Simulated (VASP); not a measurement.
## Geometry relaxation of Be₄TeSe₃ (part 2 of 4)

Be₄TeSe₃ (P1, 8 atoms in the cell); Kohn-Sham DFT of a periodic cell, PBE, VASP PAW PBE potentials, recommended, no spin polarisation (VASP 6.6.1); cutoff 520 eV, 5×5×2 k-mesh, Gaussian smearing of 0.05 eV. The structure was built on a prototype by a generator; it need not be a known phase.

Geometry of the input (Å; fractional positions):
```
3.7192  -0.0380  -0.0263
-0.0380  3.6938  -0.0746
-0.0740  -0.2102  10.6654
Be 0.4933  0.0411  0.3790
Be 0.0927  0.4376  0.6249
Be 0.9606  0.4729  0.1239
Be 0.5304  0.9858  0.8512
Te 0.9712  0.0201  0.9912
Se 0.5688  0.4587  0.2397
Se 1.0000  0.9777  0.4922
Se 0.5502  0.5336  0.7273
```

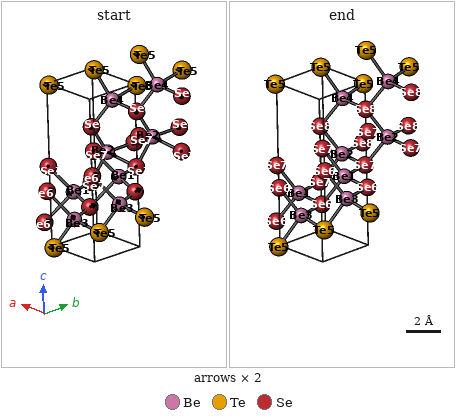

*Before (left) and after (right) the relaxation, at one scale (ball-and-stick view of the cell of the calculation, repeated 1 × 2 × 1, seen at an oblique angle). The black arrows give the displacements (without the part carried along by the change of the cell), magnified 2 times.*

The atom that moves furthest relative to the cell is Be2 (0.36 Å). By element the largest moves are Be 0.36 Å, Se 0.25 Å, Te 0.21 Å. Cell: a 3.720 → 3.759 Å (+1.1 %), b 3.695 → 3.762 Å (+1.8 %), c 10.668 → 10.576 Å (−0.9 %), α 92.3° → 90.1°, β 90.8° → 90.0°, γ 91.2° → 90.0°. Volume +2.1 %. Among the contacts that change: Be3–Se6 1.925 → 2.264 Å, Be1–Se6 2.588 → 2.267 Å, Be2–Se7 2.519 → 2.268 Å, Be3–Te5 2.149 → 2.398 Å. Among the angles that change: Se7–Be2–Se8 125.0° → 108.2°, Se7–Be2–Se8 91.6° → 108.3°, Be1–Se6–Be3 124.4° → 108.1°. The space group stays P1 (No. 1). The energy falls by 1.878 eV per cell of the calculation in 17 geometry steps. The largest force component goes from 3.4 to 0.024 eV/Å. (Atoms are counted from 1 in the order of the input.)

Parts of OUTCAR
```
PREC = Normal
   ENCUT = 520
   EDIFF = 1E-5
   ISMEAR = 0
   LREAL = Auto
   LASPH = T
   NELM = 80
   ISIF = 3
   GGA = PE
   IBRION = 2
   NSW = 110
   EDIFFG = -0.03
   ISYM = 0

 ion  position               nearest neighbor table
   1  0.493  0.041  0.379-   6 2.20   7 2.22   7 2.25   6 2.59
   2  0.093  0.438  0.625-   8 2.03   7 2.19   8 2.33   7 2.52
   3  0.961  0.473  0.124-   6 1.92   5 2.15   5 2.51   6 2.56
   4  0.530  0.986  0.851-   8 2.09   5 2.20   8 2.46   5 2.58
   5  0.971  0.020  0.991-   3 2.15   4 2.20   3 2.51   4 2.58
   6  0.569  0.459  0.240-   3 1.92   1 2.20   3 2.56   1 2.59
   7  1.000  0.978  0.492-   2 2.19   1 2.22   1 2.25   2 2.52
   8  0.550  0.534  0.727-   2 2.03   4 2.09   2 2.33   4 2.46

IMPORTANT INFORMATION: All symmetrisations will be switched off!
NOSYMM: (Re-)initialisation of all symmetry stuff for point group C_1.

----------------------------------------------------------------------------------------

                                     Primitive cell

  volume of cell :     146.4411

  direct lattice vectors                    reciprocal lattice vectors
     3.719233000 -0.038040810 -0.026253790     0.268914922  0.002808221  0.001920717
    -0.038040810  3.693792790 -0.074578040     0.002808221  0.270861518  0.005356748
    -0.073982840 -0.210159970 10.665428270     0.000681592  0.001900913  0.093803071

  length of vectors
     3.719520194  3.694741420 10.667755193     0.268936444  0.270929037  0.093824805

  position of ions in fractional coordinates (direct lattice)
     0.493336030  0.041077460  0.378981460
     0.092651620  0.437578640  0.624947820
     0.960567580  0.472921860  0.123868810
     0.530404470  0.985758060  0.851210880
     0.971188920  0.020109720  0.991166800
     0.568773760  0.458705610  0.239652710
     0.999985860  0.977731150  0.492185670
     0.550192980  0.533578180  0.727296610

  ion indices of the primitive-cell ions
   primitive index   ion index
                 1           1
                 2           2
                 3           3
                 4           4
                 5           5
                 6           6
                 7           7
                 8           8

----------------------------------------------------------------------------------------

 KPOINTS: regular mesh

Automatic generation of k-mesh.
 Grid dimensions read from file:
 generate k-points for:    5    5    2

 Generating k-lattice:

  Cartesian coordinates                     Fractional coordinates (reciprocal lattice)
     0.053782984  0.000561644  0.000384143     0.200000000  0.000000000  0.000000000
     0.000561644  0.054172304  0.001071350     0.000000000  0.200000000  0.000000000
     0.000340796  0.000950456  0.046901535    -0.000000000 -0.000000000  0.500000000

  Length of vectors
     0.053787289  0.054185807  0.046912403

  Shift w.r.t. Gamma in fractional coordinates (k-lattice)
     0.000000000  0.000000000  0.000000000

 Subroutine IBZKPT returns following result:
 ===========================================

 Found     26 irreducible k-points:

 Following reciprocal coordinates:
            Coordinates               Weight
  0.000000  0.000000  0.000000      1.000000
  0.200000 -0.000000 -0.000000      2.000000
  0.400000  0.000000  0.000000      2.000000
  0.000000  0.200000 -0.000000      2.000000
  0.200000  0.200000 -0.000000      2.000000
  0.400000  0.200000 -0.000000      2.000000
 -0.400000  0.200000  0.000000      2.000000
 -0.200000  0.200000  0.000000      2.000000
 -0.000000  0.400000  0.000000      2.000000
  0.200000  0.400000  0.000000      2.000000
  0.400000  0.400000  0.000000      2.000000
 -0.400000  0.400000  0.000000      2.000000
 -0.200000  0.400000  0.000000      2.000000
  0.000000  0.000000  0.500000      1.000000
  0.200000 -0.000000  0.500000      2.000000
  0.400000  0.000000  0.500000      2.000000
  0.000000  0.200000  0.500000      2.000000
  0.200000  0.200000  0.500000      2.000000
  0.400000  0.200000  0.500000      2.000000
 -0.400000  0.200000  0.500000      2.000000
 -0.200000  0.200000  0.500000      2.000000
  0.000000  0.400000  0.500000      2.000000
  0.200000  0.400000  0.500000      2.000000
  0.400000  0.400000  0.500000      2.000000
 [... further k-points ...]
   k-points           NKPTS =     26   k-points in BZ     NKDIM =     26   number of bands    NBANDS=     21
   number of dos      NEDOS =    301   number of ions     NIONS =      8
   total plane-waves  NPLWV =  34560
   dimension x,y,z NGX =    24 NGY =   24 NGZ =   60
   dimension x,y,z NGXF=    48 NGYF=   48 NGZF=  120
   ions per type =               4   1   3
   NGX,Y,Z   is equivalent  to a cutoff of  10.73, 10.80,  9.35 a.u.
   NGXF,Y,Z  is equivalent  to a cutoff of  21.45, 21.60, 18.70 a.u.
 SYSTEM =  unknown system
   PREC   = normal    normal or accurate (medium, high low for compatibility)
   ISTART =      0    job   : 0-new  1-cont  2-samecut
   ICHARG =      2    charge: 1-file 2-atom 10-const
   ISPIN  =      1    spin polarized calculation?
   LNONCOLLINEAR =      F non collinear calculations
   LSORBIT =      F    spin-orbit coupling
   LASPH  =      T    aspherical Exc in radial PAW
   ENCUT  =  520.0 eV  38.22 Ry    6.18 a.u.   6.92  6.87 19.83*2*pi/ulx,y,z
   NELM   =     80;   NELMIN=  2; NELMDL= -5     # of ELM steps
   EDIFF  = 0.1E-04   stopping-criterion for ELM
   LREAL  =      T    real-space projection
   EDIFFG = -.3E-01   stopping-criterion for IOM
   NSW    =    110    number of steps for IOM
   IBRION =      2    ionic relax: 0-MD 1-quasi-New 2-CG
   NFREE  =      1    steps in history (QN), initial steepest desc. (CG)
   ISIF   =      3    stress and relaxation
   ISYM   =      0    0-nonsym 1-usesym 2-fastsym
   POTIM  = 0.5000    time-step for ionic-motion
   TEBEG  =    0.0;   TEEND  =   0.0 temperature during run
   PSTRESS=    0.0 pullay stress
   NELECT =      32.0000    total number of electrons
   NUPDOWN=      -1.0000    fix difference up-down
   EMIN   =  10.00;   EMAX   =-10.00  energy-range for DOS
   EFERMI =   0.00;   METHOD = LEGACY
   ISMEAR =     0;   SIGMA  =   0.05  broadening in eV -4-tet -1-fermi 0-gaus
   EFERMI_NEDOS =   21; number of points for ismear=-14 and -15
   IALGO  =     68    algorithm
   IMIX   =      4    mixing-type and parameters
     AMIX     =   0.40;   BMIX     =  1.00
     AMIX_MAG =   1.60;   BMIX_MAG =  1.00
  volume/ion in A,a.u.               =      18.31       123.53
  Fermi-wavevector in a.u.,A,eV,Ry     =   0.986061  1.863385 13.229167  0.972316
  Thomas-Fermi vector in A             =   2.117414
   LORBIT       =      0    0 simple, 1 ext, 2 COOP (PROOUT), +10 PAW based schemes
   GGA     = PE    functional components
   LHFCALC =     F    Hartree Fock is set to
   AEXX    =    0.0000 exact exchange contribution
   IVDW    =     0    specifies the selected vdW correction
   LEPSILON=     F    determine dielectric tensor
   LRPA    =     F    only Hartree local field effects (RPA)
 conjugate gradient relaxation of ions
 non-spin polarized calculation
 RMM-DIIS sequential band-by-band and
 Gauss-broadening in eV      SIGMA  =   0.05
  energy-cutoff  :      520.00
  volume of cell :      146.44
 maximum number of plane-waves:      3969
   NGX = 13   NGY = 13   NGZ = 39

--------------------------------------- Ionic step        1  -------------------------------------------

 number of electron      31.9999997 magnetization

 Free energy of the ion-electron system (eV)
  ---------------------------------------------------
  ext. energy  EPLUGINS =         0.00000000
  ---------------------------------------------------
  free energy    TOTEN  =       -32.08254378 eV

  energy without entropy =      -32.08254378  energy(sigma->0) =      -32.08254378

------------------------ aborting loop because EDIFF is reached ----------------------------------------

  FORCE on cell =-STRESS in cart. coord.  units (eV):
  Direction    XX          YY          ZZ          XY          YZ          ZX
  --------------------------------------------------------------------------------------
  -------------------------------------------------------------------------------------
  Total        6.0362708      4.6219803      5.7957491      0.9682074      4.6780466      0.8814316
  in kB       66.0413875     50.5679750     63.4098970     10.5929240     51.1813827      9.6435314
  external PRESSURE =      60.0064198 kB  Pullay stress =       0.0000000 kB

 VOLUME and BASIS-vectors are now :
 -----------------------------------------------------------------------------
  energy-cutoff  :      520.00
  volume of cell :      146.44
      direct lattice vectors                 reciprocal lattice vectors
     3.719233000 -0.038040810 -0.026253790     0.268914922  0.002808221  0.001920717
    -0.038040810  3.693792790 -0.074578040     0.002808221  0.270861518  0.005356748
    -0.073982840 -0.210159970 10.665428270     0.000681592  0.001900913  0.093803071

 POSITION                                       TOTAL-FORCE (eV/Angst)
 -----------------------------------------------------------------------------------
      1.80523      0.05332      4.02598         0.386124     -0.737957     -0.603093
      0.28171      1.48146      6.63027        -1.783692      0.534668     -1.282037
      3.54542      1.68430      1.26063         2.603376      1.764554     -0.401260
      1.87222      3.44212      8.99109        -1.559788      1.075547     -0.227577
      3.53798     -0.17097     10.54422         1.936128     -2.063193     -0.774364
      2.08022      1.62236      2.50686        -3.409600      0.834936      2.391347
      3.64557      3.47006      5.15020         0.637131     -0.094434      0.187193
      1.97219      1.79715      7.70269         1.190320     -1.314121      0.709791
 -----------------------------------------------------------------------------------
    total drift:                               -0.003531      0.030846      0.000825

  FREE ENERGIE OF THE ION-ELECTRON SYSTEM (eV)
  ---------------------------------------------------
  free  energy   TOTEN  =       -32.0825437818 eV

  energy  without entropy=      -32.0825437818  energy(sigma->0) =      -32.08254378

--------------------------------------- Ionic step        2  -------------------------------------------

 number of electron      32.0000004 magnetization

------------------------ aborting loop because EDIFF is reached ----------------------------------------

  FORCE on cell =-STRESS in cart. coord.  units (eV):
  Direction    XX          YY          ZZ          XY          YZ          ZX
  --------------------------------------------------------------------------------------
  -------------------------------------------------------------------------------------
  Total       -4.7005530     -2.0762241     -4.8944185      0.2607263     -0.9669856      0.3148748
  in kB      -46.6831169    -20.6198313    -48.6084746      2.5893800     -9.6035303      3.1271501
  external PRESSURE =     -38.6371409 kB  Pullay stress =       0.0000000 kB

 VOLUME and BASIS-vectors are now :
 -----------------------------------------------------------------------------
  energy-cutoff  :      520.00
  volume of cell :      161.32
      direct lattice vectors                 reciprocal lattice vectors
     3.854254090 -0.018126541 -0.008475573     0.259460505  0.001244830  0.000489374
    -0.018255309  3.794420494  0.026815783     0.001235115  0.263565035 -0.002014621
    -0.021212478  0.084424055 11.031866187     0.000196336 -0.000639706  0.090651768

 POSITION                                       TOTAL-FORCE (eV/Angst)
 -----------------------------------------------------------------------------------
      1.91160      0.14161      4.14678         0.155016     -0.914676      0.055232
      0.24650      1.73570      6.84155        -0.267660      0.559951     -0.486792
      3.82157      1.87520      1.35408         0.275262     -0.382165      0.697980
      1.93052      3.85521      9.40208        -0.013874      0.212640     -0.064900
      3.79959      3.83398     10.91257         0.411777      0.163791     -0.094975
      2.00911      1.79414      2.77096        -0.437752      1.026449     -0.499613
      0.00353      3.74723      5.46533         0.413917      0.057721      0.174833
      2.15474      2.01219      8.06704        -0.536687     -0.723711      0.218234
 -----------------------------------------------------------------------------------
    total drift:                                0.011479     -0.007546     -0.015265

  FREE ENERGIE OF THE ION-ELECTRON SYSTEM (eV)
  ---------------------------------------------------
  free  energy   TOTEN  =       -33.3644052572 eV

  energy  without entropy=      -33.3644052572  energy(sigma->0) =      -33.36440526

--------------------------------------- Ionic step        3  -------------------------------------------

 number of electron      32.0000002 magnetization

------------------------ aborting loop because EDIFF is reached ----------------------------------------

  FORCE on cell =-STRESS in cart. coord.  units (eV):
  Direction    XX          YY          ZZ          XY          YZ          ZX
  --------------------------------------------------------------------------------------
  -------------------------------------------------------------------------------------
  Total       -3.9423803     -1.5764628     -4.1972256      0.3058364     -0.5295126      0.4260167
  in kB      -39.5389683    -15.8106796    -42.0948651      3.0672980     -5.3105936      4.2726119
  external PRESSURE =     -32.4815043 kB  Pullay stress =       0.0000000 kB

 VOLUME and BASIS-vectors are now :
 -----------------------------------------------------------------------------
  energy-cutoff  :      520.00
  volume of cell :      159.75
      direct lattice vectors                 reciprocal lattice vectors
     3.840279549 -0.020187647 -0.010315600     0.260406719  0.001394517  0.000624973
    -0.020303088  3.784005632  0.016321628     0.001385815  0.264283233 -0.001293179
    -0.026674155  0.053934917 10.993940247     0.000242282 -0.000391047  0.090961705

 POSITION                                       TOTAL-FORCE (eV/Angst)
```

(Continued in part 3 of 4.)

The PBE cell relaxation behind this (8 atoms in its input) took 6.6 min (wall time) on one MPI rank of Intel Xeon Platinum 8259CL (Skylake/Cascade Lake). Command: `mpirun -np 1 vasp_std > vasp.out`. The host was shared with other jobs, which can slow a run.

A second look at the settings:

The output of the VASP run above holds a warning:

```
You have a (more or less) 'small supercell' and for smaller cells
it is recommended to use the reciprocal-space projection scheme!
The real-space optimization is not efficient for small cells and it
is also less accurate ...
Therefore, set LREAL=.FALSE. in the INCAR file.
```

LREAL = Auto evaluates the projectors on a real-space grid. That approximation is meant to save time in large cells, and LREAL = .FALSE. avoids its error.

So the calculation was run again with this line in the INCAR, all else as before:

```
LREAL = .FALSE.
```

The warning no longer appears.

|  | first run | second run |
| --- | --- | --- |
| relaxed length of the first cell vector (Å) | 3.759 | 3.762 |
| relaxed length of the second cell vector (Å) | 3.762 | 3.761 |
| relaxed length of the third cell vector (Å) | 10.576 | 10.574 |
| gap on the k mesh (eV) | 2.14 | 2.14 |

Here the values hardly move, which could only be known by checking.

Both runs used VASP 6.6.1, the later one in a build with local bug fixes. The second took 289 s on one core of an Intel Xeon 6975P-C, on a shared host.
